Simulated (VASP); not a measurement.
Geometry relaxation of SiC₃ (part 1 of 3)

The run: geometry relaxation of SiC₃ (4 atoms in the cell). Method and program: Kohn-Sham DFT of a periodic cell, PBEsol, VASP PAW PBE potentials, recommended, no spin polarisation (VASP 6.6.1).

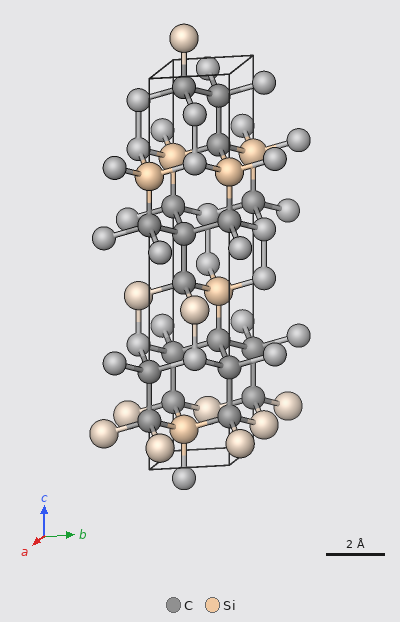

**Figure 1.** The structure as given in the input (ball-and-stick view of the cell 3 times as large as that of the calculation, set on its symmetry axes, seen slightly off an axis; neighbours outside the cell are drawn fainter).

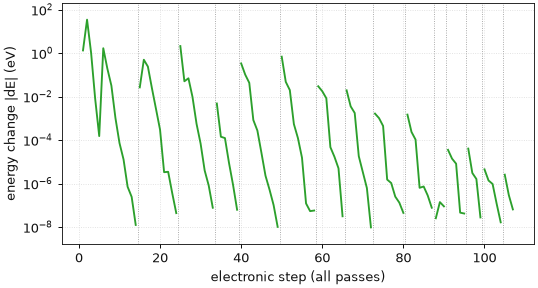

**Figure 2.** Convergence of the self-consistent field: energy change |dE| against the electronic step. Each stretch between dotted lines is the SCF of one geometry step of a relaxation. The 15 ionic steps take 3 to 14 electronic steps each. The density is held fixed in the first few steps, and dE rises again when its update begins.

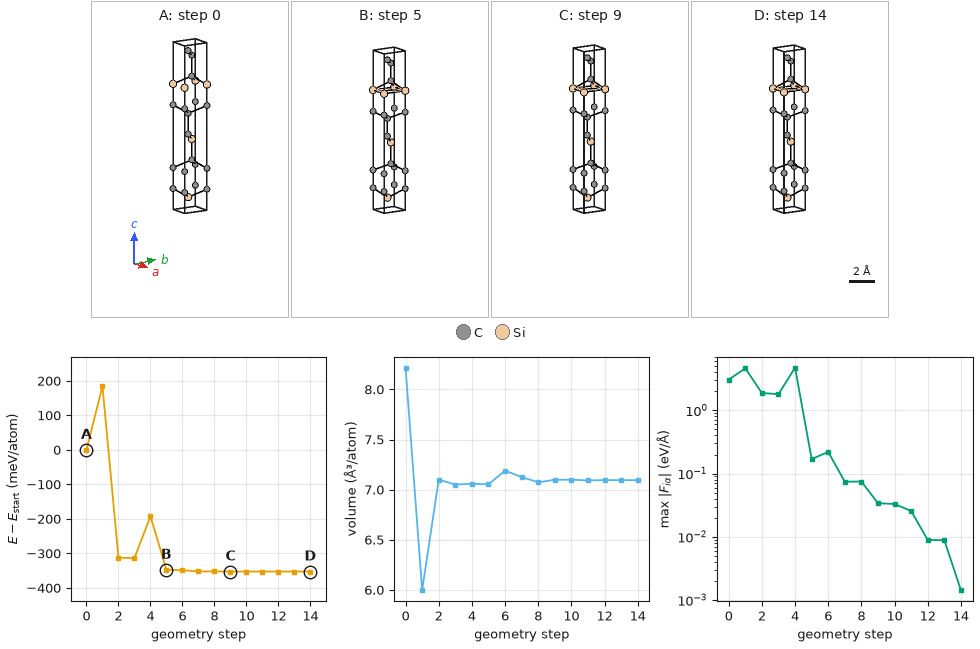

**Figure 3.** Frames of the relaxation (ball-and-stick view of the cell 3 times as large as that of the calculation, set on its symmetry axes, seen slightly off an axis) above the curves, on which the letters mark them (steps are counted from 0).

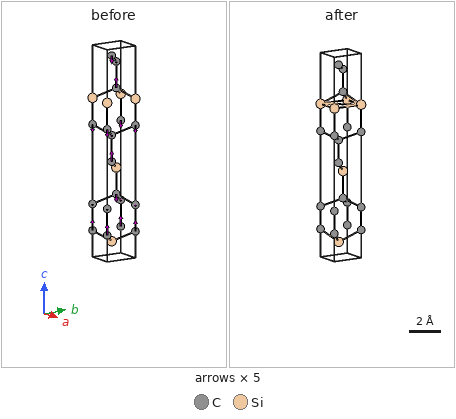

**Figure 4.** Before (left) and after (right) the relaxation, at one scale (ball-and-stick view of the cell 3 times as large as that of the calculation, set on its symmetry axes, seen slightly off an axis). The pink arrows give the displacements (without the part carried along by the change of the cell), magnified 5 times. C1 moves most relative to the cell: 0.16 Å. Largest moves by element: C 0.16 Å, Si 0.01 Å. Cell: a = b 2.854 → 2.702 Å (−5.3 %), c 13.981 → 13.470 Å (−3.7 %). Volume −13.7 %. Among the contacts that change: C1–C3 1.748 → 1.498 Å, Si4–Si4 2.854 → 2.702 Å, C2–C3 1.748 → 1.630 Å, C2–Si4 1.748 → 1.792 Å. Among the angles that change: Si4–C1–Si4 109.5° → 103.5°, C1–Si4–C1 109.5° → 103.5°, C1–Si4–C2 109.5° → 114.9°. The space group stays R3m (No. 160). After 14 geometry steps the energy has fallen by 352 meV per atom. Largest force component: 3.1 eV/Å at the start, 0.0014 eV/Å at the end. (Atoms are counted from 1 in the order of the input.)

The input that produced these results follows, with the program's output.

INCAR
```
SYSTEM = SiC3
PREC = Accurate
ENCUT = 200
EDIFF = 1E-7
ISMEAR = 0
SIGMA = 0.02
LREAL = .FALSE.
LASPH = .TRUE.
NELM = 60
ALGO = Normal
ISIF = 3
LWAVE = .FALSE.
LCHARG = .FALSE.
GGA = PS
IBRION = 2
NSW = 40
EDIFFG = -0.005
```

KPOINTS
```
Automatic mesh
0
G
  10 10 10
  0 0 0
```

POSCAR
```
SiC3
1.0
    0.0000000000     -2.0179903000     -2.0179903000
   -2.0179903000      0.0000000000     -2.0179903000
    2.0179903000      2.0179903000     -4.0359806000
C Si
3 1
Direct
    0.8750000000      0.8750000000      0.3750000000
    0.3750000000      0.3750000000      0.8750000000
    0.7500000000      0.7500000000      0.7500000000
    0.2500000000      0.2500000000      0.2500000000
```

Run as:
```bash
cat potpaw_PBE.64/C/POTCAR potpaw_PBE.64/Si/POTCAR > POTCAR
mpirun -np 1 vasp_std > vasp.out
```

OSZICAR
```
N       E                     dE             d eps       ncg     rms          rms(c)
DAV:   1     0.133491179277E+01    0.13349E+01   -0.43591E+03  2916   0.568E+02
DAV:   2    -0.335067644312E+02   -0.34842E+02   -0.31967E+02  3844   0.130E+02
DAV:   3    -0.345394545110E+02   -0.10327E+01   -0.10288E+01  3640   0.219E+01
DAV:   4    -0.345474561754E+02   -0.80017E-02   -0.79989E-02  3292   0.204E+00
DAV:   5    -0.345476086359E+02   -0.15246E-03   -0.15243E-03  3664   0.235E-01    0.110E+01
DAV:   6    -0.328580820209E+02    0.16895E+01   -0.27781E+00  3548   0.156E+01    0.537E+00
DAV:   7    -0.326612438625E+02    0.19684E+00   -0.10235E+00  3512   0.818E+00    0.251E+00
DAV:   8    -0.326291623516E+02    0.32082E-01   -0.71232E-02  3400   0.222E+00    0.745E-01
DAV:   9    -0.326281274948E+02    0.10349E-02   -0.65466E-03  3604   0.696E-01    0.144E-01
DAV:  10    -0.326280545902E+02    0.72905E-04   -0.50038E-04  3740   0.191E-01    0.569E-02
DAV:  11    -0.326280417944E+02    0.12796E-04   -0.11029E-04  3336   0.873E-02    0.135E-02
DAV:  12    -0.326280425038E+02   -0.70938E-06   -0.88771E-06  3564   0.274E-02    0.612E-03
DAV:  13    -0.326280427462E+02   -0.24241E-06   -0.74868E-07  3348   0.814E-03    0.942E-04
DAV:  14    -0.326280427586E+02   -0.12433E-07   -0.10503E-07  2048   0.276E-03
   1 F= -.32628043E+02 E0= -.32628043E+02  d E =-.326280E+02
       N       E                     dE             d eps       ncg     rms          rms(c)
DAV:   1    -0.326547111365E+02   -0.26668E-01   -0.28924E+02  2892   0.154E+02    0.878E+00
DAV:   2    -0.321572580454E+02    0.49745E+00   -0.92121E+00  3608   0.276E+01    0.437E+00
DAV:   3    -0.319161405657E+02    0.24112E+00   -0.64773E-01  3208   0.699E+00    0.136E+00
DAV:   4    -0.318919679936E+02    0.24173E-01   -0.77770E-02  3320   0.236E+00    0.566E-01
DAV:   5    -0.318892562289E+02    0.27118E-02   -0.35232E-03  3488   0.487E-01    0.353E-01
DAV:   6    -0.318889568466E+02    0.29938E-03   -0.54927E-04  3380   0.211E-01    0.773E-02
DAV:   7    -0.318889535232E+02    0.33234E-05   -0.36408E-05  3436   0.559E-02    0.227E-02
DAV:   8    -0.318889500570E+02    0.34663E-05   -0.12038E-05  3348   0.275E-02    0.497E-03
DAV:   9    -0.318889496942E+02    0.36273E-06   -0.97246E-07  3380   0.918E-03    0.293E-03
DAV:  10    -0.318889496508E+02    0.43450E-07   -0.10441E-07  1656   0.298E-03
   2 F= -.31888950E+02 E0= -.31888950E+02  d E =0.739093E+00
       N       E                     dE             d eps       ncg     rms          rms(c)
DAV:   1    -0.340074057422E+02   -0.21185E+01   -0.79753E+01  2788   0.757E+01    0.322E+00
DAV:   2    -0.339565941378E+02    0.50812E-01   -0.13410E+00  3684   0.981E+00    0.263E+00
DAV:   3    -0.338869844003E+02    0.69610E-01   -0.89771E-02  3128   0.258E+00    0.102E+00
DAV:   4    -0.338773161371E+02    0.96683E-02   -0.17738E-02  3500   0.106E+00    0.245E-01
DAV:   5    -0.338767577133E+02    0.55842E-03   -0.91073E-04  3348   0.231E-01    0.163E-01
DAV:   6    -0.338766890695E+02    0.68644E-04   -0.15463E-04  3504   0.101E-01    0.536E-02
DAV:   7    -0.338766850715E+02    0.39980E-05   -0.12023E-05  3528   0.326E-02    0.196E-02
DAV:   8    -0.338766842659E+02    0.80562E-06   -0.34782E-06  3288   0.146E-02    0.311E-03
DAV:   9    -0.338766841889E+02    0.76994E-07   -0.19511E-07  2768   0.461E-03
   3 F= -.33876684E+02 E0= -.33876684E+02  d E =-.124864E+01
       N       E                     dE             d eps       ncg     rms          rms(c)
DAV:   1    -0.338815019068E+02   -0.48176E-02   -0.14428E-01  2840   0.329E+00    0.136E-01
DAV:   2    -0.338813595319E+02    0.14237E-03   -0.26446E-03  3632   0.435E-01    0.946E-02
DAV:   3    -0.338812359552E+02    0.12358E-03   -0.21896E-04  3256   0.128E-01    0.276E-02
DAV:   4    -0.338812270282E+02    0.89270E-05   -0.32907E-05  3416   0.473E-02    0.105E-02
DAV:   5    -0.338812261634E+02    0.86486E-06   -0.20877E-06  3448   0.112E-02    0.688E-03
DAV:   6    -0.338812262255E+02   -0.62153E-07   -0.40235E-07  3288   0.556E-03
   4 F= -.33881226E+02 E0= -.33881226E+02  d E =-.125318E+01
       N       E                     dE             d eps       ncg     rms          rms(c)
DAV:   1    -0.335442673758E+02    0.33696E+00   -0.67968E+01  3092   0.721E+01    0.334E+00
DAV:   2    -0.334415320079E+02    0.10274E+00   -0.12516E+00  3492   0.103E+01    0.145E+00
DAV:   3    -0.333985160103E+02    0.43016E-01   -0.14303E-01  3472   0.373E+00    0.463E-01
DAV:   4    -0.333976786355E+02    0.83737E-03   -0.21666E-02  3292   0.125E+00    0.294E-01
DAV:   5    -0.333974048609E+02    0.27377E-03   -0.12853E-03  3520   0.363E-01    0.814E-02
DAV:   6    -0.333973790207E+02    0.25840E-04   -0.41669E-04  3504   0.197E-01    0.242E-02
DAV:   7    -0.333973767319E+02    0.22888E-05   -0.30055E-05  3292   0.529E-02    0.133E-02
DAV:   8    -0.333973762132E+02    0.51871E-06   -0.62218E-06  3512   0.227E-02    0.498E-03
DAV:   9    -0.333973761116E+02    0.10158E-06   -0.81772E-07  3280   0.892E-03    0.924E-04
DAV:  10    -0.333973761015E+02    0.10127E-07   -0.41671E-08  1608   0.215E-03
   5 F= -.33397376E+02 E0= -.33397376E+02  d E =0.483850E+00
       N       E                     dE             d eps       ncg     rms          rms(c)
DAV:   1    -0.340865869354E+02   -0.68921E+00   -0.31461E+01  3180   0.502E+01    0.237E+00
DAV:   2    -0.340388067570E+02    0.47780E-01   -0.54709E-01  3360   0.683E+00    0.101E+00
DAV:   3    -0.340189072161E+02    0.19900E-01   -0.61954E-02  3452   0.246E+00    0.339E-01
DAV:   4    -0.340183630565E+02    0.54416E-03   -0.10335E-02  3360   0.864E-01    0.174E-01
DAV:   5    -0.340182403234E+02    0.12273E-03   -0.76799E-04  3556   0.276E-01    0.391E-02
DAV:   6    -0.340182248897E+02    0.15434E-04   -0.16176E-04  3480   0.118E-01    0.169E-02
DAV:   7    -0.340182247685E+02    0.12118E-06   -0.92006E-06  3384   0.292E-02    0.560E-03
DAV:   8    -0.340182248221E+02   -0.53627E-07   -0.11478E-06  3420   0.971E-03    0.230E-03
DAV:   9    -0.340182248793E+02   -0.57159E-07   -0.51708E-08  1684   0.221E-03
   6 F= -.34018225E+02 E0= -.34018225E+02  d E =-.136999E+00
       N       E                     dE             d eps       ncg     rms          rms(c)
DAV:   1    -0.340481821482E+02   -0.29957E-01   -0.13386E+00  3232   0.105E+01    0.925E-01
DAV:   2    -0.340305075305E+02    0.17675E-01   -0.49473E-02  3576   0.207E+00    0.524E-01
DAV:   3    -0.340221131086E+02    0.83944E-02   -0.14434E-02  3516   0.113E+00    0.840E-02
DAV:   4    -0.340221601718E+02   -0.47063E-04   -0.17722E-03  3396   0.335E-01    0.611E-02
DAV:   5    -0.340221431000E+02    0.17072E-04   -0.27429E-05  3516   0.467E-02    0.313E-02
DAV:   6    -0.340221380805E+02    0.50196E-05   -0.68594E-06  3344   0.230E-02    0.463E-03
DAV:   7    -0.340221380493E+02    0.31121E-07   -0.80432E-07  3408   0.752E-03
   7 F= -.34022138E+02 E0= -.34022138E+02  d E =-.391317E-02
       N       E                     dE             d eps       ncg     rms          rms(c)
DAV:   1    -0.340416519322E+02   -0.19514E-01   -0.29260E-01  3248   0.494E+00    0.431E-01
DAV:   2    -0.340380874930E+02    0.35644E-02   -0.10559E-02  3568   0.954E-01    0.244E-01
DAV:   3    -0.340363235459E+02    0.17639E-02   -0.30720E-03  3488   0.523E-01    0.367E-02
DAV:   4    -0.340363417540E+02   -0.18208E-04   -0.37466E-04  3376   0.153E-01    0.294E-02
DAV:   5    -0.340363384021E+02    0.33519E-05   -0.43856E-06  3524   0.192E-02    0.158E-02
DAV:   6    -0.340363377809E+02    0.62116E-06   -0.17933E-06  3336   0.118E-02    0.216E-03
DAV:   7    -0.340363377905E+02   -0.95920E-08   -0.18227E-07  2532   0.377E-03
   8 F= -.34036338E+02 E0= -.34036338E+02  d E =-.181129E-01
       N       E                     dE             d eps       ncg     rms          rms(c)
DAV:   1    -0.340379888115E+02   -0.16510E-02   -0.10298E-01  3048   0.291E+00    0.258E-01
DAV:   2    -0.340369686881E+02    0.10201E-02   -0.24492E-03  3528   0.437E-01    0.138E-01
DAV:   3    -0.340365234621E+02    0.44523E-03   -0.81010E-04  3468   0.265E-01    0.176E-02
DAV:   4    -0.340365219417E+02    0.15204E-05   -0.68420E-05  3476   0.739E-02    0.135E-02
DAV:   5    -0.340365208888E+02    0.10529E-05   -0.46803E-06  3680   0.212E-02    0.731E-03
DAV:   6    -0.340365211380E+02   -0.24919E-06   -0.78739E-07  3240   0.744E-03    0.338E-03
DAV:   7    -0.340365212702E+02   -0.13224E-06   -0.31117E-08  1736   0.168E-03    0.126E-03
DAV:   8    -0.340365213147E+02   -0.44487E-07   -0.84268E-09  1476   0.830E-04
   9 F= -.34036521E+02 E0= -.34036521E+02  d E =-.183524E-03
       N       E                     dE             d eps       ncg     rms          rms(c)
DAV:   1    -0.340380062073E+02   -0.14849E-02   -0.23503E-02  3036   0.139E+00    0.123E-01
DAV:   2    -0.340377693652E+02    0.23684E-03   -0.55852E-04  3532   0.209E-01    0.663E-02
DAV:   3    -0.340376641598E+02    0.10521E-03   -0.18780E-04  3452   0.128E-01    0.841E-03
DAV:   4    -0.340376635256E+02    0.63412E-06   -0.15837E-05  3488   0.355E-02    0.639E-03
DAV:   5    -0.340376627937E+02    0.73194E-06   -0.10969E-06  3656   0.103E-02    0.341E-03
DAV:   6    -0.340376625109E+02    0.28277E-06   -0.18569E-07  2648   0.363E-03    0.160E-03
DAV:   7    -0.340376624340E+02    0.76938E-07   -0.90951E-09  1528   0.877E-04
  10 F= -.34037662E+02 E0= -.34037662E+02  d E =-.132464E-02
       N       E                     dE             d eps       ncg     rms          rms(c)
DAV:   1    -0.340376625362E+02   -0.25253E-07   -0.11115E-05  3060   0.302E-02    0.259E-03
DAV:   2    -0.340376623967E+02    0.13949E-06   -0.26610E-07  3500   0.455E-03    0.138E-03
DAV:   3    -0.340376623077E+02    0.89012E-07   -0.84200E-08  1640   0.278E-03
  11 F= -.34037662E+02 E0= -.34037662E+02  d E =-.132452E-02
       N       E                     dE             d eps       ncg     rms          rms(c)
DAV:   1    -0.340376979098E+02   -0.35513E-04   -0.85224E-03  3200   0.813E-01    0.333E-02
DAV:   2    -0.340376839520E+02    0.13958E-04   -0.14454E-04  3488   0.108E-01    0.192E-02
DAV:   3    -0.340376757755E+02    0.81765E-05   -0.20438E-05  3316   0.427E-02    0.472E-03
DAV:   4    -0.340376757298E+02    0.45696E-07   -0.27401E-06  3472   0.145E-02    0.293E-03
DAV:   5    -0.340376756881E+02    0.41688E-07   -0.18562E-07  2260   0.400E-03
  12 F= -.34037676E+02 E0= -.34037676E+02  d E =-.133804E-04
       N       E                     dE             d eps       ncg     rms          rms(c)
DAV:   1    -0.340377162058E+02   -0.40476E-04   -0.17913E-03  3204   0.373E-01    0.151E-02
DAV:   2    -0.340377131507E+02    0.30551E-05   -0.30248E-05  3500   0.494E-02    0.878E-03
DAV:   3    -0.340377115350E+02    0.16157E-05   -0.42518E-06  3304   0.195E-02    0.218E-03
DAV:   4    -0.340377115074E+02    0.27573E-07   -0.57103E-07  3204   0.659E-03
  13 F= -.34037712E+02 E0= -.34037712E+02  d E =-.491997E-04
       N       E                     dE             d eps       ncg     rms          rms(c)
DAV:   1    -0.340377160249E+02   -0.44899E-05   -0.74467E-04  3024   0.244E-01    0.111E-02
DAV:   2    -0.340377146493E+02    0.13756E-05   -0.13207E-05  3564   0.333E-02    0.535E-03
DAV:   3    -0.340377136959E+02    0.95345E-06   -0.12974E-06  3472   0.111E-02    0.176E-03
DAV:   4    -0.340377135783E+02    0.11752E-06   -0.23211E-07  3080   0.423E-03    0.598E-04
DAV:   5    -0.340377135619E+02    0.16391E-07   -0.11900E-08  1556   0.963E-04
  14 F= -.34037714E+02 E0= -.34037714E+02  d E =-.205454E-05
       N       E                     dE             d eps       ncg     rms          rms(c)
DAV:   1    -0.340377161378E+02   -0.25595E-05   -0.12664E-04  3020   0.101E-01    0.458E-03
DAV:   2    -0.340377158446E+02    0.29325E-06   -0.22809E-06  3564   0.139E-02    0.220E-03
DAV:   3    -0.340377157802E+02    0.64405E-07   -0.21912E-07  3156   0.459E-03
  15 F= -.34037716E+02 E0= -.34037716E+02  d E =-.427278E-05
```

Parts of OUTCAR
```
SYSTEM = SiC3
   PREC = Accurate
   ENCUT = 200
   EDIFF = 1E-7
   ISMEAR = 0
   LREAL = .FALSE.
   LASPH = .TRUE.
   NELM = 60
   ISIF = 3
   GGA = PS
   IBRION = 2
   NSW = 40
   EDIFFG = -0.005

 ion  position               nearest neighbor table
   1  0.875  0.875  0.375-   3 1.75   4 1.75   4 1.75   4 1.75
   2  0.375  0.375  0.875-   3 1.75   4 1.75   3 1.75   3 1.75
   3  0.750  0.750  0.750-   2 1.75   2 1.75   1 1.75   2 1.75
   4  0.250  0.250  0.250-   1 1.75   1 1.75   1 1.75   2 1.75

  LATTYP: Found a trigonal (rhomboedric) cell.
 ALAT       =     4.9430465409
 COS(alpha) =     0.8333333333

  Lattice vectors:

 A1 = (   2.0179903000,   4.0359806000,  -2.0179903000)
 A2 = (   4.0359806000,   2.0179903000,  -2.0179903000)
 A3 = (   2.0179903000,   2.0179903000,  -4.0359806000)

Analysis of symmetry for initial positions (statically):
=====================================================================
 Subroutine PRICEL returns:
 Original cell was already a primitive cell.

 Routine SETGRP: Setting up the symmetry group for a
 trigonal (rhombohedral) supercell.

 Subroutine GETGRP returns: Found  6 space group operations
 (whereof  6 operations were pure point group operations)
 out of a pool of 12 trial point group operations.

The static configuration has the point symmetry C_3v.

Analysis of symmetry for dynamics (positions and initial velocities):
=====================================================================
 Subroutine PRICEL returns:
 Original cell was already a primitive cell.

 Routine SETGRP: Setting up the symmetry group for a
 trigonal (rhombohedral) supercell.

 Subroutine GETGRP returns: Found  6 space group operations
 (whereof  6 operations were pure point group operations)
 out of a pool of 12 trial point group operations.

The dynamic configuration has the point symmetry C_3v.

 Subroutine INISYM returns: Found  6 space group operations
 (whereof  6 operations are pure point group operations),
 and found     1 'primitive' translations

----------------------------------------------------------------------------------------

                                     Primitive cell

  volume of cell :      32.8713

  direct lattice vectors                    reciprocal lattice vectors
     0.000000000 -2.017990300 -2.017990300     0.123885630 -0.371656891 -0.123885630
    -2.017990300  0.000000000 -2.017990300    -0.371656891  0.123885630 -0.123885630
     2.017990300  2.017990300 -4.035980600     0.123885630  0.123885630 -0.123885630
```

(Continued in part 2 of 3.)

The PBEsol cell relaxation behind this (4 atoms in its input) took 86 s of wall time on one MPI rank of Intel Xeon Platinum 8259CL (Skylake/Cascade Lake). The host was shared with other jobs, which can slow a run.

Checking the settings:

A setting needs another look in the VASP run above. ENCUT = 200 eV lies below the default cutoff (ENMAX) of the C potential. An incomplete basis shows most in the stress, where it acts as a false pressure (Pulay stress), and so also in a relaxed cell. The usual choice for stresses is about 1.3 times the largest ENMAX.

The run was repeated with this line in the INCAR, all else as before:

```
ENCUT = 520
```

|  | first run | second run |
| --- | --- | --- |
| relaxed volume per atom (Å³) | 7.10 | 8.05 |
| relaxed length of the first cell vector (Å) | 2.702 | 2.820 |
| relaxed length of the third cell vector (Å) | 4.753 | 4.952 |
| gap on the k mesh (eV) | 1.10 | 1.31 |

With the change the relaxed volume per atom grows by 0.95 Å³ (13 %) and the gap rises by 0.21 eV. As far as this setting goes, the second run's values are the better ones. The other settings and the input cell are as before, and weren't tested. The table's cell vectors are those of the input file, which needn't be the axes named or drawn above.

Both runs used VASP 6.6.1, the later one in a build with local bug fixes that don't change this comparison. The second took 120 s on one core of an Intel Xeon 6975P-C, on a shared host.
